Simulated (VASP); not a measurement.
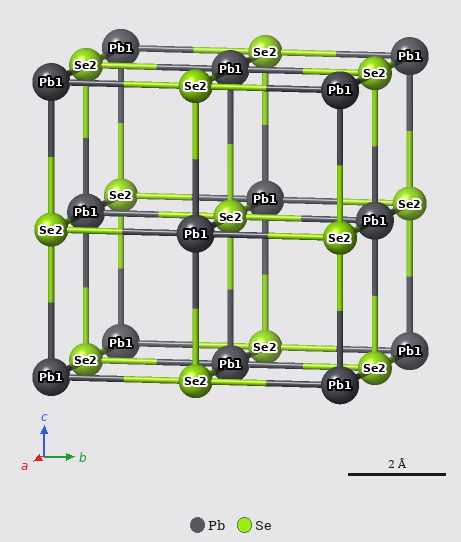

*The structure (ball-and-stick view of the cell 4 times as large as that of the calculation, set on its symmetry axes, seen slightly off an axis; atoms are numbered from 1 in the order of the input).*

Near neighbours in the crystal (not all of them lie inside the picture): Pb has 6 Se at 3.07 Å; Se has 6 Pb at 3.07 Å.

**Run report: PbSe, potential calculation**

System: PbSe (Fm-3m, 2 atoms in the cell).
Method: Kohn-Sham DFT of a periodic cell, PBE, VASP PAW PBE potentials, recommended, no spin polarisation (VASP 6.6.1).

The structure was built on a prototype by a generator; it need not be a known phase.

### OSZICAR
```
N       E                     dE             d eps       ncg     rms          rms(c)
DAV:   1     0.108541612396E+03    0.10854E+03   -0.64931E+03  1394   0.749E+02
DAV:   2    -0.260259019742E+01   -0.11114E+03   -0.10914E+03  1580   0.262E+02
DAV:   3    -0.840471156107E+01   -0.58021E+01   -0.57908E+01  1562   0.630E+01
DAV:   4    -0.847053262731E+01   -0.65821E-01   -0.65814E-01  1520   0.862E+00
DAV:   5    -0.847199765268E+01   -0.14650E-02   -0.14650E-02  1616   0.108E+00    0.284E+00
DAV:   6    -0.817677059905E+01    0.29523E+00   -0.77854E-01  1752   0.611E+00    0.161E+00
DAV:   7    -0.817214291017E+01    0.46277E-02   -0.13137E-01  1480   0.190E+00    0.885E-01
DAV:   8    -0.817556111794E+01   -0.34182E-02   -0.14506E-02  1406   0.138E+00    0.162E-01
DAV:   9    -0.817507469335E+01    0.48642E-03   -0.27806E-03  1932   0.529E-01    0.560E-02
DAV:  10    -0.817516562873E+01   -0.90935E-04   -0.23010E-04  1394   0.110E-01    0.204E-02
DAV:  11    -0.817517252988E+01   -0.69011E-05   -0.75541E-05  1638   0.911E-02    0.781E-03
DAV:  12    -0.817517247546E+01    0.54416E-07   -0.43180E-06  1616   0.138E-02    0.264E-03
DAV:  13    -0.817517239864E+01    0.76820E-07   -0.56130E-07  1472   0.692E-03
   1 F= -.81751724E+01 E0= -.81751724E+01  d E =-.106162E-18
```

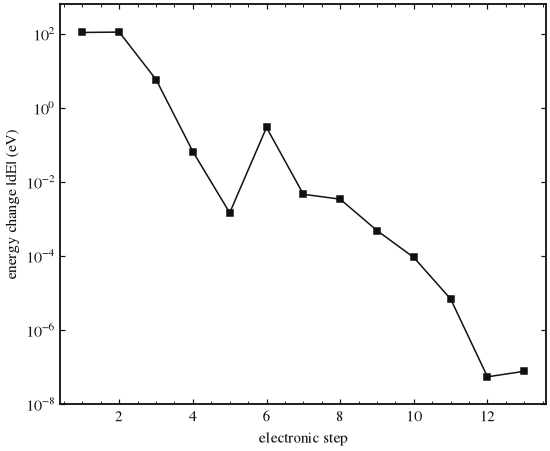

*Convergence of the self-consistent field: energy change |dE| against the electronic step.*

It takes 13 electronic steps. The density is held fixed in the first few steps, and dE rises again when its update begins.

### Parts of OUTCAR
```
SYSTEM = PbSe
   EDIFF = 1E-7
   ENCUT = 230
   GGA = PE
   ISIF = 2
   ISMEAR = 0
   LASPH = .True.
   LREAL = .False.
   NELM = 100
   PREC = Accurate

 ion  position               nearest neighbor table
   1  0.000  0.000  0.000-   2 3.07   2 3.07   2 3.07   2 3.07   2 3.07   2 3.07
   2  0.500  0.500  0.500-   1 3.07   1 3.07   1 3.07   1 3.07   1 3.07   1 3.07

  LATTYP: Found a face centered cubic cell.
 ALAT       =     6.1480008248

  Lattice vectors:

 A1 = (   0.0000000000,   3.0740004124,   3.0740004124)
 A2 = (   3.0740004124,   0.0000000000,   3.0740004124)
 A3 = (   3.0740004124,   3.0740004124,   0.0000000000)

Analysis of symmetry for initial positions (statically):
=====================================================================
 Subroutine PRICEL returns:
 Original cell was already a primitive cell.

 Routine SETGRP: Setting up the symmetry group for a
 face centered cubic supercell.

 Subroutine GETGRP returns: Found 48 space group operations
 (whereof 48 operations were pure point group operations)
 out of a pool of 48 trial point group operations.

The static configuration has the point symmetry O_h .

Analysis of symmetry for dynamics (positions and initial velocities):
=====================================================================
 Subroutine PRICEL returns:
 Original cell was already a primitive cell.

 Routine SETGRP: Setting up the symmetry group for a
 face centered cubic supercell.

 Subroutine GETGRP returns: Found 48 space group operations
 (whereof 48 operations were pure point group operations)
 out of a pool of 48 trial point group operations.

The dynamic configuration has the point symmetry O_h .

 Subroutine INISYM returns: Found 48 space group operations
 (whereof 48 operations are pure point group operations),
 and found     1 'primitive' translations

----------------------------------------------------------------------------------------

                                     Primitive cell

  volume of cell :      58.0954

  direct lattice vectors                    reciprocal lattice vectors
     0.000000000  3.074000412  3.074000412    -0.162654500  0.162654500  0.162654500
     3.074000412  0.000000000  3.074000412     0.162654500 -0.162654500  0.162654500
     3.074000412  3.074000412  0.000000000     0.162654500  0.162654500 -0.162654500

  length of vectors
     4.347293074  4.347293074  4.347293074     0.281725858  0.281725858  0.281725858

  position of ions in fractional coordinates (direct lattice)
     0.000000000  0.000000000  0.000000000
     0.500000000  0.500000000  0.500000000

  ion indices of the primitive-cell ions
   primitive index   ion index
                 1           1
                 2           2

----------------------------------------------------------------------------------------

 KPOINTS: k-points

Automatic generation of k-mesh.
 Grid dimensions read from file:
 generate k-points for:   10   10   10

 Generating k-lattice:

  Cartesian coordinates                     Fractional coordinates (reciprocal lattice)
    -0.016265450  0.016265450  0.016265450     0.100000000  0.000000000  0.000000000
     0.016265450 -0.016265450  0.016265450     0.000000000  0.100000000  0.000000000
     0.016265450  0.016265450 -0.016265450     0.000000000  0.000000000  0.100000000

  Length of vectors
     0.028172586  0.028172586  0.028172586

  Shift w.r.t. Gamma in fractional coordinates (k-lattice)
     0.000000000  0.000000000  0.000000000

 Subroutine IBZKPT returns following result:
 ===========================================

 Found     47 irreducible k-points:

 Following reciprocal coordinates:
            Coordinates               Weight
  0.000000  0.000000  0.000000      1.000000
  0.100000  0.000000  0.000000      8.000000
  0.200000  0.000000  0.000000      8.000000
  0.300000  0.000000  0.000000      8.000000
  0.400000  0.000000  0.000000      8.000000
  0.500000  0.000000  0.000000      4.000000
  0.100000  0.100000  0.000000      6.000000
  0.200000  0.100000  0.000000     24.000000
  0.300000  0.100000  0.000000     24.000000
  0.400000  0.100000  0.000000     24.000000
  0.500000  0.100000  0.000000     24.000000
 -0.400000  0.100000  0.000000     24.000000
 -0.300000  0.100000  0.000000     24.000000
 -0.200000  0.100000  0.000000     24.000000
 -0.100000  0.100000  0.000000     12.000000
  0.200000  0.200000  0.000000      6.000000
  0.300000  0.200000  0.000000     24.000000
  0.400000  0.200000  0.000000     24.000000
  0.500000  0.200000  0.000000     24.000000
 -0.400000  0.200000  0.000000     24.000000
 -0.300000  0.200000  0.000000     24.000000
 -0.200000  0.200000  0.000000     12.000000
  0.300000  0.300000  0.000000      6.000000
  0.400000  0.300000  0.000000     24.000000
 [... further k-points ...]
   k-points           NKPTS =     47   k-points in BZ     NKDIM =     47   number of bands    NBANDS=     14
   number of dos      NEDOS =    301   number of ions     NIONS =      2
   total plane-waves  NPLWV =  13824
   dimension x,y,z NGX =    24 NGY =   24 NGZ =   24
   dimension x,y,z NGXF=    48 NGYF=   48 NGZF=   48
   ions per type =               1   1
   NGX,Y,Z   is equivalent  to a cutoff of   9.18,  9.18,  9.18 a.u.
   NGXF,Y,Z  is equivalent  to a cutoff of  18.36, 18.36, 18.36 a.u.
 SYSTEM =  PbSe
   PREC   = accura    normal or accurate (medium, high low for compatibility)
   ISTART =      0    job   : 0-new  1-cont  2-samecut
   ICHARG =      2    charge: 1-file 2-atom 10-const
   ISPIN  =      1    spin polarized calculation?
   LNONCOLLINEAR =      F non collinear calculations
   LSORBIT =      F    spin-orbit coupling
   LASPH  =      T    aspherical Exc in radial PAW
   ENCUT  =  230.0 eV  16.90 Ry    4.11 a.u.   5.38  5.38  5.38*2*pi/ulx,y,z
   NELM   =    100;   NELMIN=  2; NELMDL= -5     # of ELM steps
   EDIFF  = 0.1E-06   stopping-criterion for ELM
   LREAL  =      F    real-space projection
   EDIFFG = 0.1E-05   stopping-criterion for IOM
   NSW    =      0    number of steps for IOM
   IBRION =     -1    ionic relax: 0-MD 1-quasi-New 2-CG
   NFREE  =      0    steps in history (QN), initial steepest desc. (CG)
   ISIF   =      2    stress and relaxation
   ISYM   =      2    0-nonsym 1-usesym 2-fastsym
   POTIM  = 0.5000    time-step for ionic-motion
   TEBEG  =    0.0;   TEEND  =   0.0 temperature during run
   PSTRESS=    0.0 pullay stress
   NELECT =      20.0000    total number of electrons
   NUPDOWN=      -1.0000    fix difference up-down
   EMIN   =  10.00;   EMAX   =-10.00  energy-range for DOS
   EFERMI =   0.00;   METHOD = LEGACY
   ISMEAR =     0;   SIGMA  =   0.02  broadening in eV -4-tet -1-fermi 0-gaus
   EFERMI_NEDOS =   21; number of points for ismear=-14 and -15
   IALGO  =     38    algorithm
   IMIX   =      4    mixing-type and parameters
     AMIX     =   0.40;   BMIX     =  1.00
     AMIX_MAG =   1.60;   BMIX_MAG =  1.00
  volume/ion in A,a.u.               =      29.05       196.02
  Fermi-wavevector in a.u.,A,eV,Ry     =   1.147372  2.168219 17.911559  1.316462
  Thomas-Fermi vector in A             =   2.284052
   LORBIT       =      0    0 simple, 1 ext, 2 COOP (PROOUT), +10 PAW based schemes
   GGA     = PE    functional components
   LHFCALC =     F    Hartree Fock is set to
   AEXX    =    0.0000 exact exchange contribution
   IVDW    =     0    specifies the selected vdW correction
   LEPSILON=     F    determine dielectric tensor
   LRPA    =     F    only Hartree local field effects (RPA)
 non-spin polarized calculation
 Gauss-broadening in eV      SIGMA  =   0.02
  energy-cutoff  :      230.00
  volume of cell :       58.10
 maximum number of plane-waves:       474
 NGX is ok and might be reduce to    24
   NGX = 11   NGY = 11   NGZ = 11

 number of electron      19.9999996 magnetization

 Free energy of the ion-electron system (eV)
  ---------------------------------------------------
  ext. energy  EPLUGINS =         0.00000000
  ---------------------------------------------------
  free energy    TOTEN  =        -8.17517240 eV

  energy without entropy =       -8.17517240  energy(sigma->0) =       -8.17517240

 E-fermi :   5.0140     XC(G=0):  -9.4700     alpha+bet :-10.0896

 val. band max:        4.8979360074   @ k =   0.5000   0.0000   0.0000
 cond. band min:       5.2324620653   @ k =   0.5000   0.0000   0.0000
 fundamental gap:      0.3345260579
 Fermi energy:         5.0140109286

 k-point     1 :       0.0000    0.0000    0.0000
  band No.  band energies     occupation
      1     -11.8888      2.00000
      2     -11.8888      2.00000
      3     -11.8888      2.00000
      4     -11.8846      2.00000
      5     -11.8846      2.00000
      6      -8.5759      2.00000
      7      -1.4210      2.00000
      8       3.0922      2.00000
      9       3.0922      2.00000
     10       3.0922      2.00000
     11       9.5899      0.00000
     12       9.5899      0.00000
     13       9.5899      0.00000
     14      11.4586      0.00000

 k-point     2 :       0.1000    0.0000    0.0000
  band No.  band energies     occupation
      1     -11.8893      2.00000
      2     -11.8890      2.00000
      3     -11.8890      2.00000
      4     -11.8865      2.00000
      5     -11.8865      2.00000
      6      -8.5014      2.00000
      7      -1.6691      2.00000
      8       3.1176      2.00000
      9       3.1176      2.00000
     10       3.2651      2.00000
     11       8.8463      0.00000
     12       9.1365      0.00000
     13       9.1365      0.00000
     14      11.3145      0.00000

 k-point     3 :       0.2000    0.0000    0.0000
  band No.  band energies     occupation
      1     -11.8951      2.00000
      2     -11.8951      2.00000
      3     -11.8898      2.00000
      4     -11.8796      2.00000
      5     -11.8796      2.00000
      6      -8.2895      2.00000
      7      -2.2751      2.00000
      8       3.1940      2.00000
      9       3.1940      2.00000
     10       3.6624      2.00000
     11       7.6361      0.00000
     12       8.2642      0.00000
     13       8.2642      0.00000
     14      11.2998      0.00000

 k-point     4 :       0.3000    0.0000    0.0000
  band No.  band energies     occupation
      1     -11.9032      2.00000
      2     -11.9032      2.00000
      3     -11.8884      2.00000
      4     -11.8697      2.00000
      5     -11.8697      2.00000
      6      -7.9824      2.00000
      7      -2.9908      2.00000
      8       3.3118      2.00000
      9       3.3118      2.00000
     10       4.1048      2.00000
     11       6.5671      0.00000
     12       7.4368      0.00000
     13       7.4368      0.00000
     14      11.7535      0.00000

 k-point     5 :       0.4000    0.0000    0.0000
  band No.  band energies     occupation
      1     -11.9087      2.00000
      2     -11.9086      2.00000
      3     -11.8891      2.00000
      4     -11.8624      2.00000
      5     -11.8624      2.00000
      6      -7.6772      2.00000
      7      -3.5851      2.00000
      8       3.4350      2.00000
      9       3.4350      2.00000
     10       4.5382      2.00000
     11       5.7323      0.00000
     12       6.8498      0.00000
     13       6.8498      0.00000
     14      12.6557      0.00000

 [... the levels of 18 k-points are left out ...]

 k-point    24 :       0.4000    0.3000    0.0000
  band No.  band energies     occupation
      1     -11.9684      2.00000
      2     -11.9024      2.00000
      3     -11.8772      2.00000
      4     -11.8599      2.00000
      5     -11.8575      2.00000
      6      -7.5250      2.00000
      7      -2.7593      2.00000
      8       1.5253      2.00000
      9       2.0836      2.00000
     10       2.2010      2.00000
     11       8.7693      0.00000
     12       9.1315      0.00000
     13       9.7112      0.00000
     14      10.0719      0.00000

 [... further k-points ...]

------------------------ aborting loop because EDIFF is reached ----------------------------------------

  FORCE on cell =-STRESS in cart. coord.  units (eV):
  Direction    XX          YY          ZZ          XY          YZ          ZX
  --------------------------------------------------------------------------------------
  -------------------------------------------------------------------------------------
  Total        0.1015264      0.1015264      0.1015264     -0.0000000      0.0000000     -0.0000000
  in kB        2.7999332      2.7999332      2.7999332     -0.0000000      0.0000000     -0.0000000
  external PRESSURE =       2.7999332 kB  Pullay stress =       0.0000000 kB

 VOLUME and BASIS-vectors are now :
 -----------------------------------------------------------------------------
  energy-cutoff  :      230.00
  volume of cell :       58.10
      direct lattice vectors                 reciprocal lattice vectors
     0.000000000  3.074000412  3.074000412    -0.162654500  0.162654500  0.162654500
     3.074000412  0.000000000  3.074000412     0.162654500 -0.162654500  0.162654500
     3.074000412  3.074000412  0.000000000     0.162654500  0.162654500 -0.162654500

 POSITION                                       TOTAL-FORCE (eV/Angst)
 -----------------------------------------------------------------------------------
      0.00000      0.00000      0.00000         0.000000      0.000000      0.000000
      3.07400      3.07400      3.07400        -0.000000     -0.000000      0.000000
 -----------------------------------------------------------------------------------
    total drift:                                0.000000     -0.000000     -0.000000

  FREE ENERGIE OF THE ION-ELECTRON SYSTEM (eV)
  ---------------------------------------------------
  free  energy   TOTEN  =        -8.1751723986 eV

  energy  without entropy=       -8.1751723986  energy(sigma->0) =       -8.17517240
```

### CONTCAR
```
PbSe
   1.00000000000000
     0.0000000000000000    3.0740004124000002    3.0740004124000002
     3.0740004124000002    0.0000000000000000    3.0740004124000002
     3.0740004124000002    3.0740004124000002    0.0000000000000000
  Pb              Se
     1     1
Direct
     0.0000000000000000    0.0000000000000000    0.0000000000000000
     0.5000000000000000    0.5000000000000000    0.5000000000000000

  0.00000000E+00  0.00000000E+00  0.00000000E+00
  0.00000000E+00  0.00000000E+00  0.00000000E+00
```

This output came from the following input.

### INCAR
```
SYSTEM = PbSe
ALGO = Normal ; EDIFF = 1E-7
ENCUT = 230 ; GGA = PE
ISIF = 2 ; ISMEAR = 0
LASPH = .True. ; LCHARG = .True.
LREAL = .False. ; LVHAR = .True.
LWAVE = .False. ; NELM = 100
PREC = Accurate ; SIGMA = 0.02
```

### KPOINTS
```
k-points
0
Gamma
  10 10 10
  0 0 0
```

### POSCAR
```
PbSe                                    
1.0
    0.0000000000      3.0740004124      3.0740004124
    3.0740004124     -0.0000000000      3.0740004124
    3.0740004124      3.0740004124     -0.0000000000
  Pb              Se            
     1     1
Direct
     0.0000000000000000    0.0000000000000000    0.0000000000000000
     0.5000000000000000    0.5000000000000000    0.5000000000000000
```

Launch command:
```bash
cat potpaw_PBE.64/Pb_d/POTCAR potpaw_PBE.64/Se/POTCAR > POTCAR
mpirun -np 1 vasp_std > vasp.out
```

### Key numbers

- outcome: converged
- space group (tolerance 0.01 Å): Fm-3m (225)
- electrons treated: 20
- free energy: −8.1752 eV
- Fermi energy of the self-consistent step: 5.014 eV
- gap on the k-point mesh: 0.33 eV
- pressure: 0.28 GPa
- largest force (length of the vector): under 0.001 eV/Å
- hardware: 1 thread of Intel Xeon (Sapphire Rapids), 64 GiB of memory available, shared host
- wall time: 8.8 s
- peak memory: 0.14 GiB

### Remarks

Spin–orbit coupling is left out, which matters for Pb.

A second look at the settings:

A setting needs another look in the VASP run above. ENCUT = 230 eV lies below the default cutoff (ENMAX) of the Pb_d potential. An incomplete basis shows most in the stress, where it acts as a false pressure (Pulay stress), and so also in a relaxed cell. The usual choice for stresses is about 1.3 times the largest ENMAX.

So the calculation was run again with this line in the INCAR, and nothing else changed:

```
ENCUT = 320
```

|  | first run | second run |
| --- | --- | --- |
| pressure (GPa) | 0.28 | 1.31 |
| gap on the k mesh (eV) | 0.33 | 0.33 |

With the change the pressure rises by 1.03 GPa. As far as this setting goes, the second run's values are the better ones. The other settings and the input cell are as before, and weren't tested.

Both runs used VASP 6.6.1, the later one in a build with local bug fixes that don't change this comparison. The second took 15 s on one core of an Intel Xeon Platinum 8259CL, on a shared host.
